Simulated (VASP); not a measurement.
## Re: geometry relaxation (part 2 of 4)

Continued. System: Re (slab, 5 atoms in the cell). Method: Kohn-Sham DFT of a periodic cell, PBE with D3, VASP PAW PBE potentials, recommended, no spin polarisation (VASP 6.6.1); cutoff 520 eV, 11×11×1 k-mesh, Gaussian smearing of 0.05 eV. The structure derives from a Materials Project entry. It belongs to a series of runs on one base structure; here: the (0 0 1) slab of Re, cut from the database cell, not relaxed.

Geometry of the input (Å; fractional positions):
```
2.7653  0.0000  0.0000
-1.3827  2.3949  0.0000
0.0000  0.0000  23.9472
Re 0.3333  0.6667  0.3132
Re 0.6667  0.3333  0.4066
Re 0.3333  0.6667  0.5000
Re 0.6667  0.3333  0.5934
Re 0.3333  0.6667  0.6868
```

**OSZICAR, continued**
```
DAV:   3    -0.598467069200E+02   -0.42962E-03   -0.13455E-02  1336   0.247E+00    0.151E-01
DAV:   4    -0.598459397317E+02    0.76719E-03   -0.40801E-03  1344   0.124E+00    0.788E-02
DAV:   5    -0.598459600177E+02   -0.20286E-04   -0.25114E-04  1320   0.287E-01    0.808E-02
DAV:   6    -0.598459476004E+02    0.12417E-04   -0.71361E-05  1056   0.177E-01    0.631E-02
DAV:   7    -0.598459572490E+02   -0.96487E-05   -0.78092E-05  1192   0.174E-01    0.373E-02
DAV:   8    -0.598459230734E+02    0.34176E-04   -0.24231E-04   848   0.290E-01    0.108E-02
DAV:   9    -0.598459249731E+02   -0.18997E-05   -0.45895E-05   992   0.950E-02    0.112E-02
DAV:  10    -0.598459253140E+02   -0.34083E-06   -0.96185E-06   721   0.482E-02
   5 F= -.61993037E+02 E0= -.61990963E+02  d E =-.577142E-03
       N       E                     dE             d eps       ncg     rms          rms(c)
DAV:   1    -0.598444495770E+02    0.14754E-02   -0.23880E-01  1000   0.391E+00    0.124E-01
DAV:   2    -0.598453826916E+02   -0.93311E-03   -0.85934E-03  1018   0.290E+00    0.232E-01
DAV:   3    -0.598463381831E+02   -0.95549E-03   -0.20808E-02  1328   0.308E+00    0.213E-01
DAV:   4    -0.598449455312E+02    0.13927E-02   -0.70066E-03  1328   0.163E+00    0.119E-01
DAV:   5    -0.598450299534E+02   -0.84422E-04   -0.73083E-04  1336   0.503E-01    0.123E-01
DAV:   6    -0.598449322129E+02    0.97740E-04   -0.40650E-04  1296   0.426E-01    0.700E-02
DAV:   7    -0.598449351249E+02   -0.29120E-05   -0.28883E-04  1328   0.303E-01    0.332E-02
DAV:   8    -0.598449207632E+02    0.14362E-04   -0.31504E-04  1320   0.325E-01    0.171E-02
DAV:   9    -0.598449194776E+02    0.12856E-05   -0.56679E-05   883   0.117E-01    0.158E-02
DAV:  10    -0.598449214386E+02   -0.19610E-05   -0.17554E-05   704   0.456E-02    0.126E-02
DAV:  11    -0.598449206570E+02    0.78161E-06   -0.93653E-06   624   0.560E-02
   6 F= -.61993501E+02 E0= -.61991447E+02  d E =-.104184E-02
       N       E                     dE             d eps       ncg     rms          rms(c)
DAV:   1    -0.598397587264E+02    0.51627E-02   -0.95572E-01  1000   0.785E+00    0.254E-01
DAV:   2    -0.598440340021E+02   -0.42753E-02   -0.37143E-02  1033   0.585E+00    0.454E-01
DAV:   3    -0.598488327795E+02   -0.47988E-02   -0.10412E-01  1344   0.675E+00    0.453E-01
DAV:   4    -0.598417424851E+02    0.70903E-02   -0.36685E-02  1344   0.365E+00    0.225E-01
DAV:   5    -0.598419721923E+02   -0.22971E-03   -0.28380E-03  1336   0.974E-01    0.236E-01
DAV:   6    -0.598418764522E+02    0.95740E-04   -0.76088E-04  1280   0.546E-01    0.173E-01
DAV:   7    -0.598418358498E+02    0.40602E-04   -0.88570E-04  1328   0.596E-01    0.832E-02
DAV:   8    -0.598416632476E+02    0.17260E-03   -0.19301E-03  1336   0.770E-01    0.354E-02
DAV:   9    -0.598416652515E+02   -0.20039E-05   -0.34113E-04  1331   0.287E-01    0.277E-02
DAV:  10    -0.598416688947E+02   -0.36432E-05   -0.93767E-05  1184   0.113E-01    0.274E-02
DAV:  11    -0.598416717716E+02   -0.28769E-05   -0.30411E-05   752   0.364E-02    0.252E-02
DAV:  12    -0.598416668911E+02    0.48805E-05   -0.24258E-05   688   0.105E-01    0.258E-02
DAV:  13    -0.598416704192E+02   -0.35281E-05   -0.16748E-05   601   0.873E-02    0.235E-02
DAV:  14    -0.598416711181E+02   -0.69886E-06   -0.68337E-06   624   0.220E-02
   7 F= -.61993193E+02 E0= -.61991153E+02  d E =-.733636E-03
       N       E                     dE             d eps       ncg     rms          rms(c)
DAV:   1    -0.598432011187E+02   -0.15307E-02   -0.50617E-01  1008   0.570E+00    0.155E-01
DAV:   2    -0.598453898204E+02   -0.21887E-02   -0.20291E-02  1036   0.446E+00    0.365E-01
DAV:   3    -0.598465680207E+02   -0.11782E-02   -0.39569E-02  1320   0.428E+00    0.304E-01
DAV:   4    -0.598442640874E+02    0.23039E-02   -0.12402E-02  1336   0.218E+00    0.189E-01
DAV:   5    -0.598443505799E+02   -0.86492E-04   -0.65372E-04  1272   0.437E-01    0.169E-01
DAV:   6    -0.598443211388E+02    0.29441E-04   -0.39651E-04  1304   0.419E-01    0.137E-01
DAV:   7    -0.598443556748E+02   -0.34536E-04   -0.41570E-04  1344   0.438E-01    0.104E-01
DAV:   8    -0.598442128851E+02    0.14279E-03   -0.50333E-04  1336   0.467E-01    0.382E-02
DAV:   9    -0.598441931061E+02    0.19779E-04   -0.29108E-04  1144   0.265E-01    0.206E-02
DAV:  10    -0.598441996983E+02   -0.65922E-05   -0.76316E-05  1160   0.101E-01    0.233E-02
DAV:  11    -0.598442021968E+02   -0.24985E-05   -0.25115E-05   760   0.417E-02    0.213E-02
DAV:  12    -0.598442026971E+02   -0.50030E-06   -0.13268E-05   672   0.345E-02    0.192E-02
DAV:  13    -0.598442006818E+02    0.20153E-05   -0.98195E-06   594   0.539E-02    0.129E-02
DAV:  14    -0.598441993438E+02    0.13380E-05   -0.84184E-06   511   0.546E-02    0.785E-03
DAV:  15    -0.598441994280E+02   -0.84203E-07   -0.23738E-06   486   0.388E-02
   8 F= -.61993580E+02 E0= -.61991544E+02  d E =-.112107E-02
       N       E                     dE             d eps       ncg     rms          rms(c)
DAV:   1    -0.598434967460E+02    0.70260E-03   -0.15283E-01  1005   0.316E+00    0.103E-01
DAV:   2    -0.598440113160E+02   -0.51457E-03   -0.51546E-03  1021   0.246E+00    0.206E-01
DAV:   3    -0.598443582097E+02   -0.34689E-03   -0.73404E-03  1344   0.184E+00    0.130E-01
DAV:   4    -0.598438158452E+02    0.54236E-03   -0.39947E-03  1334   0.125E+00    0.110E-01
DAV:   5    -0.598438877442E+02   -0.71899E-04   -0.54919E-04  1320   0.385E-01    0.116E-01
DAV:   6    -0.598438183537E+02    0.69391E-04   -0.42448E-04  1312   0.460E-01    0.687E-02
DAV:   7    -0.598438180171E+02    0.33657E-06   -0.11308E-04  1280   0.145E-01    0.368E-02
DAV:   8    -0.598438151044E+02    0.29126E-05   -0.33756E-05   864   0.145E-01    0.324E-02
DAV:   9    -0.598438133686E+02    0.17358E-05   -0.11229E-05   651   0.687E-02    0.258E-02
DAV:  10    -0.598438131500E+02    0.21858E-06   -0.54283E-06   555   0.376E-02
   9 F= -.61994096E+02 E0= -.61992068E+02  d E =-.515812E-03
       N       E                     dE             d eps       ncg     rms          rms(c)
DAV:   1    -0.598421798663E+02    0.16335E-02   -0.31847E-01  1000   0.457E+00    0.141E-01
DAV:   2    -0.598432540072E+02   -0.10741E-02   -0.10780E-02  1021   0.355E+00    0.314E-01
DAV:   3    -0.598435708849E+02   -0.31688E-03   -0.10859E-02  1320   0.229E+00    0.184E-01
DAV:   4    -0.598429278426E+02    0.64304E-03   -0.70855E-03  1344   0.167E+00    0.177E-01
DAV:   5    -0.598430525363E+02   -0.12469E-03   -0.96425E-04  1328   0.540E-01    0.177E-01
DAV:   6    -0.598428607546E+02    0.19178E-03   -0.11638E-03  1336   0.802E-01    0.102E-01
DAV:   7    -0.598428588435E+02    0.19112E-05   -0.25816E-04  1288   0.217E-01    0.595E-02
DAV:   8    -0.598428575199E+02    0.13235E-05   -0.77977E-05  1192   0.187E-01    0.508E-02
DAV:   9    -0.598428517138E+02    0.58061E-05   -0.19132E-05   745   0.957E-02    0.450E-02
DAV:  10    -0.598428494676E+02    0.22463E-05   -0.10128E-05   571   0.517E-02    0.421E-02
DAV:  11    -0.598428498350E+02   -0.36744E-06   -0.39981E-06   531   0.426E-02
  10 F= -.61994436E+02 E0= -.61992426E+02  d E =-.855907E-03
       N       E                     dE             d eps       ncg     rms          rms(c)
DAV:   1    -0.598425586319E+02    0.29084E-03   -0.13564E-02  1000   0.938E-01    0.313E-02
DAV:   2    -0.598426022814E+02   -0.43650E-04   -0.45658E-04  1031   0.716E-01    0.725E-02
DAV:   3    -0.598425974192E+02    0.48622E-05   -0.70725E-05  1139   0.187E-01    0.452E-02
DAV:   4    -0.598426369975E+02   -0.39578E-04   -0.35089E-04   920   0.349E-01    0.522E-02
DAV:   5    -0.598425902672E+02    0.46730E-04   -0.23697E-04   747   0.308E-01    0.374E-02
DAV:   6    -0.598425948602E+02   -0.45930E-05   -0.18453E-05   720   0.867E-02    0.425E-02
DAV:   7    -0.598425897024E+02    0.51578E-05   -0.39321E-05   784   0.141E-01    0.126E-02
DAV:   8    -0.598425910804E+02   -0.13780E-05   -0.14885E-05   848   0.490E-02    0.177E-02
DAV:   9    -0.598425916325E+02   -0.55212E-06   -0.48118E-06   573   0.435E-02
  11 F= -.61994447E+02 E0= -.61992442E+02  d E =-.866950E-03
       N       E                     dE             d eps       ncg     rms          rms(c)
DAV:   1    -0.598413861059E+02    0.12050E-02   -0.19923E-01  1000   0.352E+00    0.101E-01
DAV:   2    -0.598448839454E+02   -0.34978E-02   -0.28483E-02  1216   0.346E+00    0.287E-01
DAV:   3    -0.598418094920E+02    0.30745E-02   -0.15768E-02  1224   0.266E+00    0.107E-01
DAV:   4    -0.598418456874E+02   -0.36195E-04   -0.12781E-03  1272   0.475E-01    0.785E-02
DAV:   5    -0.598418829180E+02   -0.37231E-04   -0.53538E-04  1288   0.291E-01    0.714E-02
DAV:   6    -0.598419187819E+02   -0.35864E-04   -0.47786E-04  1312   0.485E-01    0.642E-02
DAV:   7    -0.598419028173E+02    0.15965E-04   -0.20241E-04  1168   0.276E-01    0.428E-02
DAV:   8    -0.598418769382E+02    0.25879E-04   -0.31306E-04  1072   0.319E-01    0.200E-02
DAV:   9    -0.598418799870E+02   -0.30488E-05   -0.82625E-05   984   0.119E-01    0.181E-02
DAV:  10    -0.598418831685E+02   -0.31815E-05   -0.39502E-05   824   0.541E-02    0.173E-02
DAV:  11    -0.598418849034E+02   -0.17348E-05   -0.20429E-05   656   0.370E-02    0.105E-02
DAV:  12    -0.598418855815E+02   -0.67811E-06   -0.13350E-05   540   0.415E-02    0.102E-02
DAV:  13    -0.598418866072E+02   -0.10257E-05   -0.10341E-05   516   0.319E-02    0.653E-03
DAV:  14    -0.598418868617E+02   -0.25452E-06   -0.70666E-06   486   0.396E-02
  12 F= -.61994652E+02 E0= -.61992664E+02  d E =-.204550E-03
       N       E                     dE             d eps       ncg     rms          rms(c)
DAV:   1    -0.598419333476E+02   -0.46740E-04   -0.51570E-04  1015   0.179E-01    0.598E-03
DAV:   2    -0.598419490202E+02   -0.15673E-04   -0.12851E-04  1048   0.211E-01    0.167E-02
DAV:   3    -0.598419347755E+02    0.14245E-04   -0.11925E-04   624   0.229E-01    0.840E-03
DAV:   4    -0.598419356511E+02   -0.87561E-06   -0.93078E-06   728   0.457E-02
  13 F= -.61994654E+02 E0= -.61992668E+02  d E =-.206968E-03
       N       E                     dE             d eps       ncg     rms          rms(c)
DAV:   1    -0.598416478236E+02    0.28695E-03   -0.12117E-02  1000   0.876E-01    0.244E-02
DAV:   2    -0.598416780579E+02   -0.30234E-04   -0.34877E-04  1008   0.605E-01    0.592E-02
DAV:   3    -0.598416803671E+02   -0.23091E-05   -0.53390E-05  1152   0.127E-01    0.398E-02
DAV:   4    -0.598416817304E+02   -0.13633E-05   -0.83283E-06   710   0.464E-02    0.454E-02
DAV:   5    -0.598417092457E+02   -0.27515E-04   -0.13620E-04   576   0.206E-01    0.500E-02
DAV:   6    -0.598416787195E+02    0.30526E-04   -0.18742E-04   608   0.274E-01    0.379E-02
DAV:   7    -0.598416801074E+02   -0.13879E-05   -0.27169E-05   576   0.816E-02    0.357E-02
DAV:   8    -0.598416798190E+02    0.28840E-06   -0.97525E-06   576   0.831E-02
  14 F= -.61994681E+02 E0= -.61992695E+02  d E =-.266033E-04
```

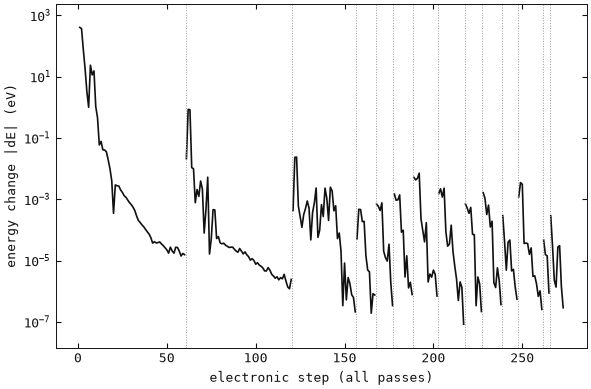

**Figure 1.** Convergence of the self-consistent field: energy change |dE| against the electronic step. Each stretch between dotted lines is the SCF of one geometry step of a relaxation. The 14 ionic steps take 4 to 60 electronic steps each. The density is held fixed in the first few steps, and dE rises again when its update begins.

**Parts of OUTCAR**
```
SYSTEM = Re
   EDIFF = 1E-6
   EDIFFG = -0.01
   ENCUT = 520
   GGA = PE
   IBRION = 2
   ISIF = 2
   ISMEAR = 0
   IVDW = 11
   LASPH = .TRUE.
   LREAL = .FALSE.
   NELM = 60
   NSW = 60
   PREC = Accurate
 IVDW          = 11
 VDW_S6        =  1.00000000  s6, scaling of the dipole-dipole dispersion
 VDW_S8        =  0.72200000  s8, scaling of the dipole-quadrupole dispersion
 VDW_SR        =  1.21700001  sr6, scaling of the dipole-dipole damping
 VDW_SR8       =  1.00000000  sr8, scaling of the dipole-quadrupole damping
 VDW_RADIUS    = 50.20216178  two-body interaction cutoff (in Angstroms)
 VDW_CNRADIUS  = 21.16708996  CN, coordination number cutoff (in Angstroms)

 ion  position               nearest neighbor table
   1  0.333  0.667  0.313-   2 2.75   2 2.75   2 2.75
   2  0.667  0.333  0.407-   3 2.75   3 2.75   1 2.75   1 2.75   3 2.75   1 2.75
   3  0.333  0.667  0.500-   2 2.75   4 2.75   2 2.75   4 2.75   2 2.75   4 2.75
   4  0.667  0.333  0.593-   3 2.75   3 2.75   5 2.75   5 2.75   3 2.75   5 2.75
   5  0.333  0.667  0.687-   4 2.75   4 2.75   4 2.75

  LATTYP: Found a hexagonal cell.
 ALAT       =     2.7653363785
 C/A-ratio  =     8.6597614114

  Lattice vectors:

 A1 = (   2.7653363785,   0.0000000000,   0.0000000000)
 A2 = (  -1.3826681892,   2.3948515538,   0.0000000000)
 A3 = (   0.0000000000,   0.0000000000,  23.9471532600)

Analysis of symmetry for initial positions (statically):
=====================================================================
 Subroutine PRICEL returns:
 Original cell was already a primitive cell.

 Routine SETGRP: Setting up the symmetry group for a
 hexagonal supercell.

 Subroutine GETGRP returns: Found 12 space group operations
 (whereof 12 operations were pure point group operations)
 out of a pool of 24 trial point group operations.

The static configuration has the point symmetry D_3h.

Analysis of symmetry for dynamics (positions and initial velocities):
=====================================================================
 Subroutine PRICEL returns:
 Original cell was already a primitive cell.

 Routine SETGRP: Setting up the symmetry group for a
 hexagonal supercell.

 Subroutine GETGRP returns: Found 12 space group operations
 (whereof 12 operations were pure point group operations)
 out of a pool of 24 trial point group operations.

The dynamic configuration has the point symmetry D_3h.

Analysis of constrained symmetry for selective dynamics:
=====================================================================
 Subroutine PRICEL returns:
 Original cell was already a primitive cell.

 Routine SETGRP: Setting up the symmetry group for a
 hexagonal supercell.

 Subroutine GETGRP returns: Found  6 space group operations
 (whereof  6 operations were pure point group operations)
 out of a pool of 24 trial point group operations.

The constrained configuration has the point symmetry C_3v.

 Subroutine INISYM returns: Found  6 space group operations
 (whereof  6 operations are pure point group operations),
 and found     1 'primitive' translations

----------------------------------------------------------------------------------------

                                     Primitive cell

  volume of cell :     158.5917

  direct lattice vectors                    reciprocal lattice vectors
     2.765336378  0.000000000  0.000000000     0.361619660  0.208781208  0.000000000
    -1.382668189  2.394851554  0.000000000     0.000000000  0.417562416  0.000000000
     0.000000000  0.000000000 23.947153260     0.000000000  0.000000000  0.041758617

  length of vectors
     2.765336378  2.765336378 23.947153260     0.417562416  0.417562416  0.041758617

  position of ions in fractional coordinates (direct lattice)
     0.333333330  0.666666660  0.313189627
     0.666666670  0.333333340  0.406594814
     0.333333330  0.666666660  0.500000000
     0.666666670  0.333333340  0.593405186
     0.333333330  0.666666660  0.686810373

  ion indices of the primitive-cell ions
   primitive index   ion index
                 1           1
                 2           2
                 3           3
                 4           4
                 5           5

----------------------------------------------------------------------------------------

 KPOINTS: k-points

Automatic generation of k-mesh.
 Grid dimensions read from file:
 generate k-points for:   11   11    1

 Generating k-lattice:

  Cartesian coordinates                     Fractional coordinates (reciprocal lattice)
     0.032874515  0.018980110  0.000000000     0.090909091  0.000000000  0.000000000
     0.000000000  0.037960220  0.000000000     0.000000000  0.090909091  0.000000000
     0.000000000  0.000000000  0.041758617     0.000000000  0.000000000  1.000000000

  Length of vectors
     0.037960220  0.037960220  0.041758617

  Shift w.r.t. Gamma in fractional coordinates (k-lattice)
     0.000000000  0.000000000  0.000000000

 Subroutine IBZKPT returns following result:
 ===========================================

 Found     16 irreducible k-points:

 Following reciprocal coordinates:
            Coordinates               Weight
  0.000000  0.000000  0.000000      1.000000
  0.090909 -0.000000  0.000000      6.000000
  0.181818  0.000000  0.000000      6.000000
  0.272727 -0.000000  0.000000      6.000000
  0.363636  0.000000  0.000000      6.000000
  0.454545  0.000000  0.000000      6.000000
  0.090909  0.090909  0.000000      6.000000
  0.181818  0.090909  0.000000     12.000000
  0.272727  0.090909  0.000000     12.000000
  0.363636  0.090909  0.000000     12.000000
  0.454545  0.090909  0.000000      6.000000
  0.181818  0.181818  0.000000      6.000000
  0.272727  0.181818  0.000000     12.000000
  0.363636  0.181818  0.000000     12.000000
  0.272727  0.272727  0.000000      6.000000
  0.363636  0.272727  0.000000      6.000000
```

(Continued in part 3 of 4.)

The PBE+D3 relaxation behind this (5 atoms in its input) took 20 min on one MPI rank of Intel Xeon Platinum 8488C (Sapphire Rapids). Command: `mpirun -np 1 vasp_std > vasp.out`. The host was shared with other jobs.

Checking the settings:

The output of the VASP run above holds a warning:

```
Your highest band is occupied at some k-points! Unless you are
performing a calculation for an insulator or semiconductor, without
unoccupied bands, you have included TOO FEW BANDS!! Please increase
the parameter NBANDS in file INCAR to ensure that the highest band
is unoccupied at all k-points. It is always recommended to include
a few unoccupied bands to accelerate the convergence of
molecular-dynamics runs (even for insulators or semiconductors),
since the presence of unoccupied bands improves wavefunction
prediction and helps to suppress 'band-crossings'.
```

With 21 bands the highest one wasn't always empty. A run without an empty band can't tell whether further states should be occupied, and if they should, its results are off.

So the calculation was run again with this line in the INCAR, and nothing else changed:

```
NBANDS = 30
```

The warning no longer appears.

|  | first run | second run |
| --- | --- | --- |
| energy per atom, σ → 0 (eV) | -12.3985 | -12.3985 |

Here the values hardly move, which could only be known by checking.

Both runs used VASP 6.6.1, the later one in a build with local bug fixes. The second took 14 min on one core of an Intel Xeon 6975P-C, on a shared host.
